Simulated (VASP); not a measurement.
Run report: Ga$_{2}$SnSe, geometry relaxation (part 4 of 5)

The same run, continued: Ga$_{2}$SnSe (P1, 8 atoms in the cell); Kohn-Sham DFT of a periodic cell, PBE, VASP PAW PBE potentials, recommended, no spin polarisation (VASP 6.6.1); cutoff 520 eV, 3×5×4 k-mesh, Gaussian smearing of 0.15 eV. The structure was built on a prototype by a generator; it need not be a known phase.

Geometry of the input (Å; fractional positions):
```
8.9918  -0.0402  0.0731
-0.0201  4.5015  -0.0316
0.0474  -0.0409  5.8342
Ga 0.9931  0.4660  0.2611
Ga 0.4927  0.4807  0.2953
Ga 0.2501  0.0545  0.7473
Ga 0.7558  0.0223  0.7604
Sn 0.2491  0.5120  0.4916
Sn 0.7674  0.4868  0.5052
Se 0.9972  0.0432  0.9761
Se 0.4922  0.0211  0.9992
```

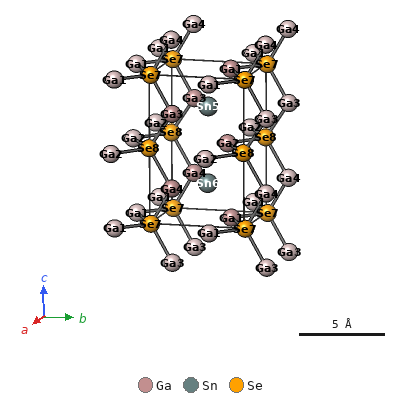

*The input geometry (ball-and-stick view of the cell of the calculation, set on other vectors, seen slightly off an axis; neighbours outside the cell are drawn fainter; atoms are numbered from 1 in the order of the input). An atom can appear more than once, as a periodic image.*

### Parts of OUTCAR, continued
```
 -----------------------------------------------------------------------------------
      8.86197      2.24389      1.49260         0.005854      0.009899      0.008014
      4.43070      2.22931      1.51508         0.007442      0.012437      0.003071
      2.22115      0.10869      4.31294        -0.008294     -0.006697      0.014842
      6.63386      0.03876      4.31608         0.002515      0.011622      0.010549
      2.20888      2.32787      2.90849        -0.001867     -0.027643     -0.005558
      6.65231      2.25599      2.91231        -0.008574     -0.004056     -0.005389
      8.86326      0.04132      0.01700         0.007634      0.006847     -0.008361
      4.43006      0.03521      0.03048        -0.004708     -0.002408     -0.017166
 -----------------------------------------------------------------------------------
    total drift:                                0.018651     -0.033308     -0.029498

  FREE ENERGIE OF THE ION-ELECTRON SYSTEM (eV)
  ---------------------------------------------------
  free  energy   TOTEN  =       -27.7266295832 eV

  energy  without entropy=      -27.7101377178  energy(sigma->0) =      -27.71838365

--------------------------------------- Ionic step       45  -------------------------------------------

 number of electron      91.9999955 magnetization

------------------------ aborting loop because EDIFF is reached ----------------------------------------

  FORCE on cell =-STRESS in cart. coord.  units (eV):
  Direction    XX          YY          ZZ          XY          YZ          ZX
  --------------------------------------------------------------------------------------
  -------------------------------------------------------------------------------------
  Total        0.2676913      0.2933341      0.2469365     -0.0068105     -0.0273420      0.0346264
  in kB        1.8901361      2.0711968      1.7435889     -0.0480883     -0.1930586      0.2444929
  external PRESSURE =       1.9016406 kB  Pullay stress =       0.0000000 kB

 VOLUME and BASIS-vectors are now :
 -----------------------------------------------------------------------------
  energy-cutoff  :      520.00
  volume of cell :      226.91
      direct lattice vectors                 reciprocal lattice vectors
     8.866130743  0.003914493 -0.003995868     0.112788811 -0.000020251  0.000066205
     0.000795549  4.434555128  0.001151416    -0.000099611  0.225501810 -0.000110658
    -0.003387071  0.002830559  5.771221444     0.000078112 -0.000045004  0.173273613

 POSITION                                       TOTAL-FORCE (eV/Angst)
 -----------------------------------------------------------------------------------
      8.86205      2.24417      1.49292         0.005027      0.009710      0.007043
      4.43081      2.22939      1.51510         0.005727      0.012620      0.002327
      2.22101      0.10836      4.31311        -0.009466     -0.012459      0.015587
      6.63399      0.03896      4.31631         0.002282      0.009154      0.009278
      2.20899      2.32696      2.90849        -0.000117     -0.025517     -0.003909
      6.65218      2.25584      2.91229        -0.009270     -0.002171     -0.005332
      8.86338      0.04177      0.01727         0.008069      0.009033     -0.008157
      4.42997      0.03553      0.03038        -0.002252     -0.000370     -0.016837
 -----------------------------------------------------------------------------------
    total drift:                                0.017630     -0.038276     -0.027439

  FREE ENERGIE OF THE ION-ELECTRON SYSTEM (eV)
  ---------------------------------------------------
  free  energy   TOTEN  =       -27.7266940667 eV

  energy  without entropy=      -27.7101948156  energy(sigma->0) =      -27.71844444

--------------------------------------- Ionic step       46  -------------------------------------------

 number of electron      91.9999952 magnetization

 Free energy of the ion-electron system (eV)
  ---------------------------------------------------
  ext. energy  EPLUGINS =         0.00000000
  ---------------------------------------------------
  free energy    TOTEN  =       -27.72680331 eV

  energy without entropy =      -27.71028908  energy(sigma->0) =      -27.71854619

 E-fermi :   3.6488     XC(G=0):  -8.9256

 val. band max:        3.6261127598   @ k =   0.0000   0.2000   0.0000
 cond. band min:       3.6492491944   @ k =   0.3333   0.0000  -0.0000
 fundamental gap:      0.0231364346
 Fermi energy:         3.6487728942

 k-point     1 :       0.0000    0.0000    0.0000
  band No.  band energies     occupation
      1     -17.2191      2.00000
      2     -17.2107      2.00000
      3     -17.1944      2.00000
      4     -17.1879      2.00000
      5     -17.1871      2.00000
      6     -17.1865      2.00000
      7     -17.1630      2.00000
      8     -17.1606      2.00000
      9     -17.1552      2.00000
     10     -17.1511      2.00000
     11     -11.4470      2.00000
     12     -11.4065      2.00000
     13     -11.3563      2.00000
     14     -11.3523      2.00000
     15     -11.3459      2.00000
     16     -11.3397      2.00000
     17     -11.3363      2.00000
     18     -11.3341      2.00000
     19     -11.2981      2.00000
     20     -11.2879      2.00000
     21     -11.2861      2.00000
     22     -11.2840      2.00000
     23     -11.2800      2.00000
     24     -11.2688      2.00000
     25     -11.2642      2.00000
     26     -11.2572      2.00000
     27     -11.2559      2.00000
     28     -11.2552      2.00000
     29     -11.2536      2.00000
     30     -11.2479      2.00000
     31      -9.8616      2.00000
     32      -9.5594      2.00000
     33      -4.8813      2.00000
     34      -4.8041      2.00000
     35      -2.6403      2.00000
     36      -2.1362      2.00000
     37      -1.0954      2.00000
     38       0.2870      2.00000
     39       0.2895      2.00000
     40       0.3262      2.00000
     41       0.7134      2.00000
     42       1.1000      2.00000
     43       2.7337      2.00000
     44       2.9396      2.00000
     45       3.3517      1.99490
     46       3.7188      0.50905
     47       3.7259      0.46702
     48       4.6349      0.00000
     49       5.2025      0.00000
     50       5.3977      0.00000
     51       6.4040      0.00000
     52       6.6920      0.00000
     53       6.8401      0.00000
     54       6.8419      0.00000
     55       7.5701      0.00000

 k-point     2 :       0.3333    0.0000   -0.0000
  band No.  band energies     occupation
      1     -17.2170      2.00000
      2     -17.2128      2.00000
      3     -17.1928      2.00000
      4     -17.1895      2.00000
      5     -17.1871      2.00000
      6     -17.1865      2.00000
      7     -17.1625      2.00000
      8     -17.1611      2.00000
      9     -17.1542      2.00000
     10     -17.1521      2.00000
     11     -11.4382      2.00000
     12     -11.4183      2.00000
     13     -11.3519      2.00000
     14     -11.3506      2.00000
     15     -11.3465      2.00000
     16     -11.3423      2.00000
     17     -11.3367      2.00000
     18     -11.3347      2.00000
     19     -11.2970      2.00000
     20     -11.2916      2.00000
     21     -11.2869      2.00000
     22     -11.2848      2.00000
     23     -11.2738      2.00000
     24     -11.2666      2.00000
     25     -11.2660      2.00000
     26     -11.2579      2.00000
     27     -11.2566      2.00000
     28     -11.2554      2.00000
     29     -11.2539      2.00000
     30     -11.2482      2.00000
     31      -9.7910      2.00000
     32      -9.6401      2.00000
     33      -4.8283      2.00000
     34      -4.7817      2.00000
     35      -2.6270      2.00000
     36      -2.4718      2.00000
     37      -0.4528      2.00000
     38      -0.0612      2.00000
     39       0.3342      2.00000
     40       0.3882      2.00000
     41       0.5909      2.00000
     42       1.7180      2.00000
     43       1.7296      2.00000
     44       2.5543      2.00000
     45       3.4655      1.91600
     46       3.6492      0.99642
     47       4.1090      0.00001
     48       4.4982      0.00000
     49       5.3710      0.00000
     50       6.0751      0.00000
     51       6.1325      0.00000
     52       6.9330      0.00000
     53       6.9906      0.00000
     54       7.0724      0.00000
     55       7.3934      0.00000

 k-point     3 :       0.0000    0.2000    0.0000
  band No.  band energies     occupation
      1     -17.2163      2.00000
      2     -17.2077      2.00000
      3     -17.1945      2.00000
      4     -17.1892      2.00000
      5     -17.1888      2.00000
      6     -17.1880      2.00000
      7     -17.1640      2.00000
      8     -17.1614      2.00000
      9     -17.1538      2.00000
     10     -17.1500      2.00000
     11     -11.4607      2.00000
     12     -11.4207      2.00000
     13     -11.3549      2.00000
     14     -11.3474      2.00000
     15     -11.3421      2.00000
     16     -11.3367      2.00000
     17     -11.3335      2.00000
     18     -11.3326      2.00000
     19     -11.3132      2.00000
     20     -11.2946      2.00000
     21     -11.2819      2.00000
     22     -11.2730      2.00000
     23     -11.2719      2.00000
     24     -11.2652      2.00000
     25     -11.2595      2.00000
     26     -11.2592      2.00000
     27     -11.2565      2.00000
     28     -11.2546      2.00000
     29     -11.2514      2.00000
     30     -11.2492      2.00000
     31      -9.7632      2.00000
     32      -9.4802      2.00000
     33      -4.8119      2.00000
     34      -4.5217      2.00000
     35      -2.6174      2.00000
     36      -2.4197      2.00000
     37      -1.4187      2.00000
     38      -0.1473      2.00000
     39       0.1477      2.00000
     40       0.4205      2.00000
     41       0.8361      2.00000
     42       1.1736      2.00000
     43       1.3792      2.00000
     44       2.4241      2.00000
     45       2.4900      2.00000
     46       3.6261      1.16917
     47       4.2189      0.00000
     48       5.2372      0.00000
     49       5.4899      0.00000
     50       6.1160      0.00000
     51       6.2748      0.00000
     52       6.6421      0.00000
     53       7.0467      0.00000
     54       7.1639      0.00000
     55       7.4191      0.00000

 k-point     4 :       0.3333    0.2000   -0.0000
  band No.  band energies     occupation
      1     -17.2142      2.00000
      2     -17.2098      2.00000
      3     -17.1929      2.00000
      4     -17.1896      2.00000
      5     -17.1892      2.00000
      6     -17.1887      2.00000
      7     -17.1634      2.00000
      8     -17.1620      2.00000
      9     -17.1529      2.00000
     10     -17.1509      2.00000
     11     -11.4520      2.00000
     12     -11.4325      2.00000
     13     -11.3496      2.00000
     14     -11.3459      2.00000
     15     -11.3431      2.00000
     16     -11.3387      2.00000
     17     -11.3352      2.00000
     18     -11.3321      2.00000
     19     -11.3103      2.00000
     20     -11.3020      2.00000
     21     -11.2774      2.00000
     22     -11.2730      2.00000
     23     -11.2692      2.00000
     24     -11.2628      2.00000
     25     -11.2618      2.00000
     26     -11.2584      2.00000
     27     -11.2566      2.00000
     28     -11.2554      2.00000
     29     -11.2536      2.00000
     30     -11.2497      2.00000
     31      -9.6970      2.00000
     32      -9.5556      2.00000
     33      -4.7155      2.00000
     34      -4.5567      2.00000
     35      -2.6653      2.00000
     36      -2.6599      2.00000
     37      -0.7284      2.00000
     38      -0.1067      2.00000
     39      -0.0015      2.00000
     40       0.0230      2.00000
     41       0.7013      2.00000
     42       1.1713      2.00000
     43       1.6977      2.00000
     44       2.2276      2.00000
     45       2.5697      2.00000
     46       2.8957      2.00000
     47       4.7883      0.00000
     48       5.1073      0.00000
     49       5.8941      0.00000
     50       5.9245      0.00000
     51       6.0658      0.00000
     52       6.6711      0.00000
     53       7.3715      0.00000
     54       7.9447      0.00000
     55       8.0982      0.00000

 k-point     5 :      -0.3333    0.2000    0.0000
  band No.  band energies     occupation
      1     -17.2142      2.00000
      2     -17.2098      2.00000
      3     -17.1929      2.00000
      4     -17.1896      2.00000
      5     -17.1892      2.00000
      6     -17.1888      2.00000
      7     -17.1634      2.00000
      8     -17.1620      2.00000
      9     -17.1529      2.00000
     10     -17.1509      2.00000
     11     -11.4521      2.00000
     12     -11.4324      2.00000
     13     -11.3498      2.00000
     14     -11.3455      2.00000
     15     -11.3433      2.00000
     16     -11.3388      2.00000
     17     -11.3350      2.00000
     18     -11.3322      2.00000
     19     -11.3103      2.00000
     20     -11.3020      2.00000
     21     -11.2773      2.00000
     22     -11.2730      2.00000
     23     -11.2693      2.00000
     24     -11.2629      2.00000
     25     -11.2616      2.00000
     26     -11.2583      2.00000
     27     -11.2567      2.00000
     28     -11.2554      2.00000
     29     -11.2538      2.00000
     30     -11.2496      2.00000
     31      -9.6969      2.00000
     32      -9.5557      2.00000
     33      -4.7156      2.00000
     34      -4.5566      2.00000
     35      -2.6654      2.00000
     36      -2.6592      2.00000
     37      -0.7312      2.00000
     38      -0.1051      2.00000
     39       0.0003      2.00000
     40       0.0211      2.00000
     41       0.7020      2.00000
     42       1.1714      2.00000
     43       1.6992      2.00000
     44       2.2265      2.00000
     45       2.5718      2.00000
     46       2.8927      2.00000
     47       4.7880      0.00000
     48       5.1096      0.00000
     49       5.8946      0.00000
     50       5.9226      0.00000
     51       6.0686      0.00000
     52       6.6675      0.00000
     53       7.3725      0.00000
     54       7.9417      0.00000
     55       8.0989      0.00000

 [... the levels of 18 k-points are left out ...]

 k-point    24 :       0.0000    0.0000    0.5000
  band No.  band energies     occupation
      1     -17.2191      2.00000
      2     -17.2107      2.00000
      3     -17.1947      2.00000
      4     -17.1880      2.00000
      5     -17.1871      2.00000
      6     -17.1865      2.00000
      7     -17.1630      2.00000
      8     -17.1606      2.00000
      9     -17.1549      2.00000
     10     -17.1508      2.00000
     11     -11.4494      2.00000
     12     -11.3907      2.00000
     13     -11.3543      2.00000
     14     -11.3508      2.00000
     15     -11.3477      2.00000
     16     -11.3458      2.00000
     17     -11.3398      2.00000
     18     -11.3348      2.00000
     19     -11.2964      2.00000
     20     -11.2940      2.00000
     21     -11.2912      2.00000
     22     -11.2869      2.00000
     23     -11.2824      2.00000
     24     -11.2720      2.00000
     25     -11.2660      2.00000
     26     -11.2567      2.00000
     27     -11.2560      2.00000
     28     -11.2549      2.00000
     29     -11.2519      2.00000
     30     -11.2465      2.00000
     31      -9.7897      2.00000
     32      -9.5278      2.00000
     33      -5.4697      2.00000
     34      -4.5254      2.00000
     35      -2.6490      2.00000
     36      -2.2327      2.00000
     37      -1.0254      2.00000
     38       0.1566      2.00000
     39       0.5311      2.00000
     40       0.5323      2.00000
     41       0.7554      2.00000
     42       1.7310      2.00000
     43       2.8908      2.00000
     44       2.9041      2.00000
     45       2.9321      2.00000
     46       3.3520      1.99485
     47       3.4937      1.85627
     48       3.9942      0.00113
     49       5.0117      0.00000
     50       5.0979      0.00000
     51       6.8791      0.00000
     52       6.9277      0.00000
     53       7.0769      0.00000
     54       7.6766      0.00000
     55       7.7230      0.00000

 [... further k-points ...]

------------------------ aborting loop because EDIFF is reached ----------------------------------------

  FORCE on cell =-STRESS in cart. coord.  units (eV):
  Direction    XX          YY          ZZ          XY          YZ          ZX
  --------------------------------------------------------------------------------------
  -------------------------------------------------------------------------------------
  Total        0.2086649      0.2175414      0.1791635     -0.0103286     -0.0392639      0.0357353
  in kB        1.4734961      1.5361776      1.2651706     -0.0729361     -0.2772640      0.2523460
  external PRESSURE =       1.4249481 kB  Pullay stress =       0.0000000 kB

 VOLUME and BASIS-vectors are now :
 -----------------------------------------------------------------------------
  energy-cutoff  :      520.00
  volume of cell :      226.89
      direct lattice vectors                 reciprocal lattice vectors
     8.865998578  0.004123493 -0.003595365     0.112790489 -0.000022913  0.000061108
     0.000900223  4.434214738  0.001037325    -0.000104929  0.225519119 -0.000104849
    -0.003126192  0.002681725  5.771209000     0.000070285 -0.000040549  0.173273976

 POSITION                                       TOTAL-FORCE (eV/Angst)
 -----------------------------------------------------------------------------------
      8.86219      2.24473      1.49355         0.002760      0.006617      0.004896
      4.43103      2.22954      1.51513         0.001233      0.014020      0.001327
      2.22073      0.10771      4.31344        -0.007902     -0.018572      0.016358
      6.63425      0.03936      4.31678         0.003700      0.000631      0.006771
      2.20921      2.32515      2.90847         0.001838     -0.009476     -0.001178
      6.65190      2.25553      2.91226        -0.005950      0.002570     -0.001461
      8.86364      0.04267      0.01781         0.004764      0.005304     -0.009283
      4.42977      0.03618      0.03016        -0.000442     -0.001092     -0.017430
 -----------------------------------------------------------------------------------
    total drift:                                0.017822     -0.039788     -0.027754

  FREE ENERGIE OF THE ION-ELECTRON SYSTEM (eV)
  ---------------------------------------------------
  free  energy   TOTEN  =       -27.7268033066 eV

  energy  without entropy=      -27.7102890785  energy(sigma->0) =      -27.71854619

 reached required accuracy - stopping structural energy minimisation
```

### CONTCAR
```
Ga2SnSe
   1.00000000000000
     8.8659985776403314    0.0041234933005347   -0.0035953650644272
     0.0009002230198711    4.4342147379527113    0.0010373248722002
    -0.0031261924983393    0.0026817248202302    5.7712090004194510
  Ga              Sn              Se
     4     2     2
Direct
     0.9996106151303220    0.5051421394222617    0.2593245417729836
     0.4998192793104284    0.5021797309447575    0.2627537115542843
     0.2507388124367532    0.0236054866737072    0.7475580539340261
     0.7485428734181907    0.0077276986901306    0.7484506752684180
     0.2493021679962422    0.5238280194999483    0.5040232533925795
     0.7503978192281621    0.5076620511002842    0.5049942113024132
     0.9997339517634749    0.0086899061205732    0.0037070853763266
     0.4996374307164282    0.0076910275483346    0.0055355173989656

  0.00000000E+00  0.00000000E+00  0.00000000E+00
  0.00000000E+00  0.00000000E+00  0.00000000E+00
  0.00000000E+00  0.00000000E+00  0.00000000E+00
  0.00000000E+00  0.00000000E+00  0.00000000E+00
  0.00000000E+00  0.00000000E+00  0.00000000E+00
  0.00000000E+00  0.00000000E+00  0.00000000E+00
  0.00000000E+00  0.00000000E+00  0.00000000E+00
  0.00000000E+00  0.00000000E+00  0.00000000E+00
```

(Continued in part 5 of 5.)

The PBE cell relaxation behind this (8 atoms in its input) took 15 min on 4 MPI ranks of Intel Xeon Platinum 8488C (Sapphire Rapids). Command: `mpirun -np 4 vasp_std > vasp.out`. The host was shared with other jobs, which can slow a run.

Checking the settings:

The output of the VASP run above holds a warning:

```
You have a (more or less) 'small supercell' and for smaller cells
it is recommended to use the reciprocal-space projection scheme!
The real-space optimization is not efficient for small cells and it
is also less accurate ...
Therefore, set LREAL=.FALSE. in the INCAR file.
```

LREAL = Auto evaluates the projectors on a real-space grid. That approximation is meant to save time in large cells, and LREAL = .FALSE. avoids its error.

So the calculation was run again with this line in the INCAR, and nothing else changed:

```
LREAL = .FALSE.
```

The warning no longer appears.

|  | first run | second run |
| --- | --- | --- |
| energy per atom, σ → 0 (eV) | -3.4648 | -3.4647 |
| relaxed volume per atom (Å³) | 28.36 | 28.47 |

Here the values hardly move, which could only be known by checking.

Both runs used VASP 6.6.1, the later one in a build with local bug fixes. The second took 42 min on one core of an Intel Xeon 6975P-C, on a shared host.
